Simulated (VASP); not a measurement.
Run report: BiB5, geometry relaxation (part 3 of 3)

Continued. System: BiB5 (6 atoms in the cell). Method: Kohn-Sham DFT of a periodic cell, PBE, VASP PAW PBE potentials, recommended, no spin polarisation (VASP 6.6.1); cutoff 600 eV, 6×6×4 k-mesh, Gaussian smearing of 0.1 eV. The structure was made by swapping elements on the sites of another compound; it need not be a known phase. It belongs to a series of runs on one base structure; here: species swapped into the SrPd5 type (P6/mmm, No. 191).

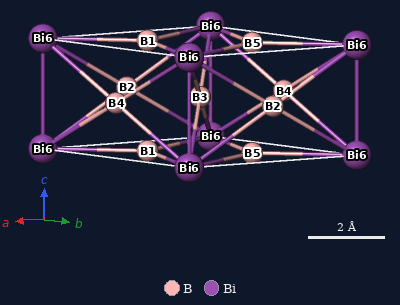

**Figure 1.** The geometry at step 5, counting from 0 (ball-and-stick view of the cell of the calculation, seen at an oblique angle; atoms are numbered from 1 in the order of the input).

## Parts of OUTCAR, continued
```
  FORCE on cell =-STRESS in cart. coord.  units (eV):
  Direction    XX          YY          ZZ          XY          YZ          ZX
  --------------------------------------------------------------------------------------
  -------------------------------------------------------------------------------------
  Total       -0.2702407     -0.2702407      2.0997514      0.0000000      0.0000000     -0.0000000
  in kB       -7.3911458     -7.3911458     57.4286778      0.0000000      0.0000000     -0.0000000
  external PRESSURE =      14.2154621 kB  Pullay stress =       0.0000000 kB

 VOLUME and BASIS-vectors are now :
 -----------------------------------------------------------------------------
  energy-cutoff  :      600.00
  volume of cell :       58.58
      direct lattice vectors                 reciprocal lattice vectors
     4.781492955  0.000000000  0.000000000     0.209139700  0.120746862 -0.000000000
    -2.390746483  4.140894365  0.000000000    -0.000000000  0.241493724 -0.000000000
    -0.000000000  0.000000000  2.958638959    -0.000000000 -0.000000000  0.337993251

 POSITION                                       TOTAL-FORCE (eV/Angst)
 -----------------------------------------------------------------------------------
      2.39075      1.38030      0.00000         0.000000     -0.000000     -0.000000
      2.39075      0.00000      1.47932        -0.000000     -0.000000      0.000000
      1.19537      2.07045      1.47932        -0.000000     -0.000000      0.000000
     -1.19537      2.07045      1.47932        -0.000000      0.000000      0.000000
     -0.00000      2.76060      0.00000         0.000000      0.000000      0.000000
      0.00000      0.00000      0.00000        -0.000000     -0.000000      0.000000
 -----------------------------------------------------------------------------------
    total drift:                               -0.000000      0.000000     -0.000000

  FREE ENERGIE OF THE ION-ELECTRON SYSTEM (eV)
  ---------------------------------------------------
  free  energy   TOTEN  =       -28.2389088092 eV

  energy  without entropy=      -28.2298004461  energy(sigma->0) =      -28.23435463

--------------------------------------- Ionic step        9  -------------------------------------------

 number of electron      30.0000003 magnetization

------------------------ aborting loop because EDIFF is reached ----------------------------------------

  FORCE on cell =-STRESS in cart. coord.  units (eV):
  Direction    XX          YY          ZZ          XY          YZ          ZX
  --------------------------------------------------------------------------------------
  -------------------------------------------------------------------------------------
  Total        0.2125686      0.2125686     -0.5286007     -0.0000000      0.0000000      0.0000000
  in kB        5.7716180      5.7716180    -14.3524559     -0.0000000      0.0000000      0.0000000
  external PRESSURE =      -0.9364066 kB  Pullay stress =       0.0000000 kB

 VOLUME and BASIS-vectors are now :
 -----------------------------------------------------------------------------
  energy-cutoff  :      600.00
  volume of cell :       59.01
      direct lattice vectors                 reciprocal lattice vectors
     4.767807072  0.000000000 -0.000000000     0.209740030  0.121093463  0.000000000
    -2.383903541  4.129042043  0.000000000    -0.000000000  0.242186926 -0.000000000
    -0.000000000  0.000000000  2.997396154     0.000000000 -0.000000000  0.333622901

 POSITION                                       TOTAL-FORCE (eV/Angst)
 -----------------------------------------------------------------------------------
      2.38390      1.37635      2.99740        -0.000000      0.000000      0.000000
     -0.00000      4.12904      1.49870         0.000000     -0.000000     -0.000000
      1.19195      2.06452      1.49870         0.000000     -0.000000     -0.000000
      3.57586      2.06452      1.49870         0.000000     -0.000000     -0.000000
     -0.00000      2.75269      0.00000         0.000000     -0.000000     -0.000000
      2.38390      4.12904      0.00000         0.000000      0.000000     -0.000000
 -----------------------------------------------------------------------------------
    total drift:                                0.000000     -0.000000     -0.000000

  FREE ENERGIE OF THE ION-ELECTRON SYSTEM (eV)
  ---------------------------------------------------
  free  energy   TOTEN  =       -28.2498922073 eV

  energy  without entropy=      -28.2392801534  energy(sigma->0) =      -28.24458618

--------------------------------------- Ionic step       10  -------------------------------------------

 number of electron      30.0000003 magnetization

 Free energy of the ion-electron system (eV)
  ---------------------------------------------------
  ext. energy  EPLUGINS =         0.00000000
  ---------------------------------------------------
  free energy    TOTEN  =       -28.25080396 eV

  energy without entropy =      -28.24094478  energy(sigma->0) =      -28.24587437

 E-fermi :   9.3386     XC(G=0): -12.0878

 val. band max:        9.2892582731   @ k =   0.0000   0.0000   0.2500
 cond. band min:       9.3771506864   @ k =   0.1667   0.0000   0.2500
 fundamental gap:      0.0878924133
 Fermi energy:         9.3385830895

 k-point     1 :       0.0000    0.0000    0.0000
  band No.  band energies     occupation
      1     -14.5835      2.00000
      2     -14.2357      2.00000
      3     -14.2357      2.00000
      4     -14.0898      2.00000
      5     -14.0898      2.00000
      6      -6.8309      2.00000
      7       0.3593      2.00000
      8       0.3954      2.00000
      9       2.2106      2.00000
     10       2.2106      2.00000
     11       2.3761      2.00000
     12       2.3761      2.00000
     13       5.9194      2.00000
     14      11.9506      0.00000
     15      12.0871      0.00000
     16      12.6236      0.00000
     17      12.6236      0.00000
     18      13.0114      0.00000
     19      13.0115      0.00000

 k-point     2 :       0.1667    0.0000    0.0000
  band No.  band energies     occupation
      1     -14.5825      2.00000
      2     -14.2361      2.00000
      3     -14.2320      2.00000
      4     -14.0906      2.00000
      5     -14.0900      2.00000
      6      -6.6126      2.00000
      7      -1.0518      2.00000
      8      -0.1942      2.00000
      9       1.1227      2.00000
     10       2.6729      2.00000
     11       3.8649      2.00000
     12       4.6952      2.00000
     13       6.1257      2.00000
     14      10.5905      0.00000
     15      11.8585      0.00000
     16      12.2441      0.00000
     17      12.4227      0.00000
     18      12.6159      0.00000
     19      14.1159      0.00000

 k-point     3 :       0.3333    0.0000    0.0000
  band No.  band energies     occupation
      1     -14.5805      2.00000
      2     -14.2370      2.00000
      3     -14.2244      2.00000
      4     -14.0922      2.00000
      5     -14.0904      2.00000
      6      -5.9800      2.00000
      7      -2.9593      2.00000
      8      -0.7283      2.00000
      9       0.4008      2.00000
     10       4.3822      2.00000
     11       5.7805      2.00000
     12       6.7017      2.00000
     13       7.4366      2.00000
     14       9.1863      1.96873
     15       9.8905      0.00000
     16      10.3991      0.00000
     17      12.4954      0.00000
     18      12.6007      0.00000
     19      13.9861      0.00000

 k-point     4 :       0.5000    0.0000    0.0000
  band No.  band energies     occupation
      1     -14.5795      2.00000
      2     -14.2374      2.00000
      3     -14.2207      2.00000
      4     -14.0931      2.00000
      5     -14.0906      2.00000
      6      -5.3132      2.00000
      7      -4.0713      2.00000
      8      -0.9135      2.00000
      9       0.1559      2.00000
     10       6.1091      2.00000
     11       6.9732      2.00000
     12       7.2677      2.00000
     13       7.7280      2.00000
     14       8.2968      2.00000
     15       8.3498      2.00000
     16      11.3158      0.00000
     17      11.5986      0.00000
     18      12.5932      0.00000
     19      12.9937      0.00000

 k-point     5 :       0.1667    0.1667    0.0000
  band No.  band energies     occupation
      1     -14.5810      2.00000
      2     -14.2357      2.00000
      3     -14.2274      2.00000
      4     -14.0917      2.00000
      5     -14.0904      2.00000
      6      -6.1843      2.00000
      7      -2.1175      2.00000
      8      -1.5745      2.00000
      9       2.2616      2.00000
     10       2.2855      2.00000
     11       5.9618      2.00000
     12       6.5198      2.00000
     13       6.5346      2.00000
     14       9.5695      0.00109
     15       9.8420      0.00000
     16      12.0341      0.00000
     17      12.3901      0.00000
     18      12.3967      0.00000
     19      13.5832      0.00000

 [... the levels of 15 k-points are left out ...]

 k-point    21 :       0.3333    0.3333    0.5000
  band No.  band energies     occupation
      1     -14.3382      2.00000
      2     -14.3382      2.00000
      3     -14.1942      2.00000
      4     -14.1942      2.00000
      5     -13.9513      2.00000
      6      -1.5508      2.00000
      7      -0.1278      2.00000
      8      -0.1278      2.00000
      9       0.1399      2.00000
     10       0.1399      2.00000
     11       1.3844      2.00000
     12       5.9752      2.00000
     13       7.9365      2.00000
     14       7.9365      2.00000
     15       8.7737      2.00000
     16       8.9531      2.00000
     17       8.9531      2.00000
     18      12.6051      0.00000
     19      13.5138      0.00000

------------------------ aborting loop because EDIFF is reached ----------------------------------------

  FORCE on cell =-STRESS in cart. coord.  units (eV):
  Direction    XX          YY          ZZ          XY          YZ          ZX
  --------------------------------------------------------------------------------------
  -------------------------------------------------------------------------------------
  Total        0.0783659      0.0783659      0.0034047     -0.0000000      0.0000000     -0.0000000
  in kB        2.1309198      2.1309198      0.0925815     -0.0000000      0.0000000     -0.0000000
  external PRESSURE =       1.4514737 kB  Pullay stress =       0.0000000 kB

 VOLUME and BASIS-vectors are now :
 -----------------------------------------------------------------------------
  energy-cutoff  :      600.00
  volume of cell :       58.92
      direct lattice vectors                 reciprocal lattice vectors
     4.770612901  0.000000000  0.000000000     0.209616672  0.121022242  0.000000000
    -2.385306455  4.131471962  0.000000000    -0.000000000  0.242044484 -0.000000000
    -0.000000000  0.000000000  2.989450299    -0.000000000 -0.000000000  0.334509659

 POSITION                                       TOTAL-FORCE (eV/Angst)
 -----------------------------------------------------------------------------------
      2.38531      1.37716      0.00000         0.000000     -0.000000      0.000000
      2.38531      0.00000      1.49473         0.000000      0.000000     -0.000000
      1.19265      2.06574      1.49473         0.000000     -0.000000     -0.000000
     -1.19265      2.06574      1.49473         0.000000      0.000000     -0.000000
     -0.00000      2.75431      0.00000        -0.000000      0.000000     -0.000000
     -0.00000      0.00000      0.00000         0.000000      0.000000     -0.000000
 -----------------------------------------------------------------------------------
    total drift:                                0.000000      0.000000     -0.000000

  FREE ENERGIE OF THE ION-ELECTRON SYSTEM (eV)
  ---------------------------------------------------
  free  energy   TOTEN  =       -28.2508039597 eV

  energy  without entropy=      -28.2409447832  energy(sigma->0) =      -28.24587437

 reached required accuracy - stopping structural energy minimisation
```

## CONTCAR
```
BiB5
   1.00000000000000
     4.7706129009426030    0.0000000000247444    0.0000000000000000
    -2.3853064554829624    4.1314719616686544    0.0000000000000000
    -0.0000000000000000    0.0000000000000000    2.9894502991203007
  B               Bi
     5     1
Direct
     0.6666666699999979    0.3333333300000021    0.0000000000000000
     0.5000000000000000    0.0000000000000000    0.5000000000000000
     0.5000000000000000    0.5000000000000000    0.5000000000000000
     0.0000000000000000    0.5000000000000000    0.5000000000000000
     0.3333333300000021    0.6666666699999979    0.0000000000000000
     0.0000000000000000    0.0000000000000000    0.0000000000000000

  0.00000000E+00  0.00000000E+00  0.00000000E+00
  0.00000000E+00  0.00000000E+00  0.00000000E+00
  0.00000000E+00  0.00000000E+00  0.00000000E+00
  0.00000000E+00  0.00000000E+00  0.00000000E+00
  0.00000000E+00  0.00000000E+00  0.00000000E+00
  0.00000000E+00  0.00000000E+00  0.00000000E+00
```

## Trajectory as extended XYZ (Å, eV, eV/Å), 10 frames, from step=0 to step=9
```
6
Lattice="4.7392 0.0000 0.0000 -2.3696 4.1043 0.0000 0.0000 0.0000 3.8276" Properties=species:S:1:pos:R:3:forces:R:3 step=0 energy=-25.25316
B     2.3696    1.3681    0.0000    0.0000   0.0000   0.0000
B     2.3696    0.0000    1.9138    0.0000   0.0000   0.0000
B     1.1848    2.0522    1.9138    0.0000   0.0000   0.0000
B    -1.1848    2.0522    1.9138    0.0000   0.0000   0.0000
B     0.0000    2.7362    0.0000    0.0000   0.0000   0.0000
Bi    0.0000    0.0000    0.0000    0.0000   0.0000   0.0000
6
Lattice="4.5392 0.0000 0.0000 -2.2696 3.9311 0.0000 0.0000 0.0000 3.3511" Properties=species:S:1:pos:R:3:forces:R:3 step=1 energy=-27.00995
B     2.2696    1.3104    0.0000    0.0000   0.0000   0.0000
B     2.2696    0.0000    1.6755    0.0000   0.0000   0.0000
B     1.1348    1.9655    1.6755    0.0000   0.0000   0.0000
B    -1.1348    1.9655    1.6755    0.0000   0.0000   0.0000
B     0.0000    2.6207    3.3511    0.0000   0.0000   0.0000
Bi    0.0000    0.0000    3.3511    0.0000   0.0000   0.0000
6
Lattice="4.4798 0.0000 0.0000 -2.2399 3.8796 0.0000 0.0000 0.0000 3.2096" Properties=species:S:1:pos:R:3:forces:R:3 step=2 energy=-27.19184
B     2.2399    1.2932    0.0000    0.0000   0.0000   0.0000
B     0.0000    3.8796    1.6048    0.0000   0.0000   0.0000
B     1.1200    1.9398    1.6048    0.0000   0.0000   0.0000
B    -1.1200    1.9398    1.6048    0.0000   0.0000   0.0000
B     0.0000    2.5864    0.0000    0.0000   0.0000   0.0000
Bi   -2.2399    3.8796    0.0000    0.0000   0.0000   0.0000
6
Lattice="4.6539 0.0000 0.0000 -2.3270 4.0304 0.0000 -0.0000 -0.0000 2.8184" Properties=species:S:1:pos:R:3:forces:R:3 step=3 energy=-27.75060
B     2.3270    1.3435    0.0000    0.0000   0.0000   0.0000
B     2.3270    0.0000    1.4092    0.0000   0.0000   0.0000
B     1.1635    2.0152    1.4092    0.0000   0.0000   0.0000
B    -1.1635    2.0152    1.4092    0.0000   0.0000   0.0000
B     0.0000    2.6870    2.8184    0.0000   0.0000   0.0000
Bi    0.0000    0.0000    2.8184    0.0000   0.0000   0.0000
6
Lattice="4.6071 0.0000 0.0000 -2.3036 3.9899 0.0000 -0.0000 0.0000 2.9236" Properties=species:S:1:pos:R:3:forces:R:3 step=4 energy=-27.96986
B     2.3036    1.3300    0.0000    0.0000   0.0000   0.0000
B     2.3036    0.0000    1.4618    0.0000   0.0000   0.0000
B     1.1518    1.9949    1.4618    0.0000   0.0000   0.0000
B    -1.1518    1.9949    1.4618    0.0000   0.0000   0.0000
B     0.0000    2.6599    0.0000    0.0000   0.0000   0.0000
Bi    0.0000    0.0000    0.0000    0.0000   0.0000   0.0000
6
Lattice="4.8370 -0.0000 0.0000 -2.4185 4.1890 0.0000 -0.0000 0.0000 2.9698" Properties=species:S:1:pos:R:3:forces:R:3 step=5 energy=-28.21927
B     2.4185    1.3963    0.0000    0.0000   0.0000   0.0000
B     2.4185    0.0000    1.4849    0.0000   0.0000   0.0000
B     1.2093    2.0945    1.4849    0.0000   0.0000   0.0000
B     3.6278    2.0945    1.4849    0.0000   0.0000   0.0000
B     0.0000    2.7927    0.0000    0.0000   0.0000   0.0000
Bi    4.8370    0.0000    0.0000    0.0000   0.0000   0.0000
6
Lattice="4.7851 0.0000 0.0000 -2.3925 4.1440 0.0000 -0.0000 0.0000 2.9594" Properties=species:S:1:pos:R:3:forces:R:3 step=6 energy=-28.23893
B     2.3925    1.3813    0.0000    0.0000   0.0000   0.0000
B     2.3925    0.0000    1.4797    0.0000   0.0000   0.0000
B     1.1963    2.0720    1.4797    0.0000   0.0000   0.0000
B    -1.1963    2.0720    1.4797    0.0000   0.0000   0.0000
B     0.0000    2.7627    0.0000    0.0000   0.0000   0.0000
Bi    0.0000    0.0000    0.0000    0.0000   0.0000   0.0000
6
Lattice="4.7815 0.0000 0.0000 -2.3907 4.1409 0.0000 -0.0000 0.0000 2.9586" Properties=species:S:1:pos:R:3:forces:R:3 step=7 energy=-28.23891
B     2.3907    1.3803    0.0000    0.0000   0.0000   0.0000
B     2.3907    0.0000    1.4793    0.0000   0.0000   0.0000
B     1.1954    2.0704    1.4793    0.0000   0.0000   0.0000
B    -1.1954    2.0704    1.4793    0.0000   0.0000   0.0000
B     0.0000    2.7606    0.0000    0.0000   0.0000   0.0000
Bi    0.0000    0.0000    0.0000    0.0000   0.0000   0.0000
6
Lattice="4.7678 0.0000 -0.0000 -2.3839 4.1290 0.0000 -0.0000 0.0000 2.9974" Properties=species:S:1:pos:R:3:forces:R:3 step=8 energy=-28.24989
B     2.3839    1.3763    2.9974    0.0000   0.0000   0.0000
B     0.0000    4.1290    1.4987    0.0000   0.0000   0.0000
B     1.1920    2.0645    1.4987    0.0000   0.0000   0.0000
B     3.5759    2.0645    1.4987    0.0000   0.0000   0.0000
B     0.0000    2.7527    0.0000    0.0000   0.0000   0.0000
Bi    2.3839    4.1290    0.0000    0.0000   0.0000   0.0000
6
Lattice="4.7706 0.0000 0.0000 -2.3853 4.1315 0.0000 -0.0000 0.0000 2.9895" Properties=species:S:1:pos:R:3:forces:R:3 step=9 energy=-28.25080
B     2.3853    1.3772    0.0000    0.0000   0.0000   0.0000
B     2.3853    0.0000    1.4947    0.0000   0.0000   0.0000
B     1.1927    2.0657    1.4947    0.0000   0.0000   0.0000
B    -1.1927    2.0657    1.4947    0.0000   0.0000   0.0000
B     0.0000    2.7543    0.0000    0.0000   0.0000   0.0000
Bi    0.0000    0.0000    0.0000    0.0000   0.0000   0.0000
```

This output came from the following input.

## INCAR
```
SYSTEM = BiB5
  PREC = Accurate
  ENCUT = 600
  EDIFF = 1E-6
  ISMEAR = 0
  SIGMA = 0.1
  LREAL = .FALSE.
  LASPH = .TRUE.
  NELM = 80
  ALGO = Fast
  ISIF = 3
  LWAVE = .FALSE.
  LCHARG = .FALSE.
  GGA = PE
  IBRION = 2
  NSW = 90
  EDIFFG = -0.04
```

## KPOINTS
```
Automatic mesh
0
G
  6 6 4
  0 0 0
```

## POSCAR
```
BiB5
1.0
    4.7392490500      0.0000000000      0.0000000000
   -2.3696245300      4.1043100700      0.0000000000
    0.0000000000      0.0000000000      3.8275725600
B Bi
5 1
Direct
    0.6666666700      0.3333333300      0.0000000000
    0.5000000000      0.0000000000      0.5000000000
    0.5000000000      0.5000000000      0.5000000000
    0.0000000000      0.5000000000      0.5000000000
    0.3333333300      0.6666666700      0.0000000000
    0.0000000000      0.0000000000      0.0000000000
```

Launch command:
```bash
cat potpaw_PBE.64/B/POTCAR potpaw_PBE.64/Bi_d/POTCAR > POTCAR
mpirun -np 1 vasp_std > vasp.out
```

## Results in brief

```csv
quantity,value
outcome,converged
space group (tolerance 0.01 Å),P6/mmm (191)
electrons treated,30
free energy,−28.2508 eV
Fermi energy,9.339 eV
gap on the k-point mesh,none (metallic)
pressure,0.15 GPa
final volume,58.92 Å³
largest force (length of the vector) at the end,under 0.001 eV/Å
final cell,"a = 4.771 Å, b = 4.771 Å, c = 2.989 Å, α = 90.00°, β = 90.00°, γ = 120.00°"
hardware,"1 thread of Intel Xeon (Sapphire Rapids), 256 GiB of memory available, shared host"
wall time,4.2 min
peak memory,0.24 GiB
```

## Notes

Spin–orbit coupling is left out, which matters for Bi. The volume changed by more than 5 % on the plane waves of the start, so the result carries a basis error; a second relaxation from the end is advised.

Checking the settings:

There is a warning in the output of the VASP run above:

```
Your highest band is occupied at some k-points! Unless you are
performing a calculation for an insulator or semiconductor, without
unoccupied bands, you have included TOO FEW BANDS!! Please increase
the parameter NBANDS in file INCAR to ensure that the highest band
is unoccupied at all k-points. It is always recommended to include
a few unoccupied bands to accelerate the convergence of
molecular-dynamics runs (even for insulators or semiconductors),
since the presence of unoccupied bands improves wavefunction
prediction and helps to suppress 'band-crossings'.
```

With 19 bands the highest one wasn't always empty. A run without an empty band can't tell whether further states should be occupied, and if they should, its results are off.

The run was repeated with this line in the INCAR, and nothing else changed:

```
NBANDS = 27
```

The warning no longer appears.

|  | first run | second run |
| --- | --- | --- |
| energy per atom, σ → 0 (eV) | -4.7076 | -4.7076 |
| relaxed volume per atom (Å³) | 9.82 | 9.84 |
| relaxed length of the first cell vector (Å) | 4.771 | 4.774 |
| relaxed length of the third cell vector (Å) | 2.989 | 2.990 |

Here the values hardly move, which could only be known by checking.

Both runs used VASP 6.6.1, the later one in a build with local bug fixes. The second took 294 s on one core of an Intel Xeon Platinum 8259CL, on a shared host.
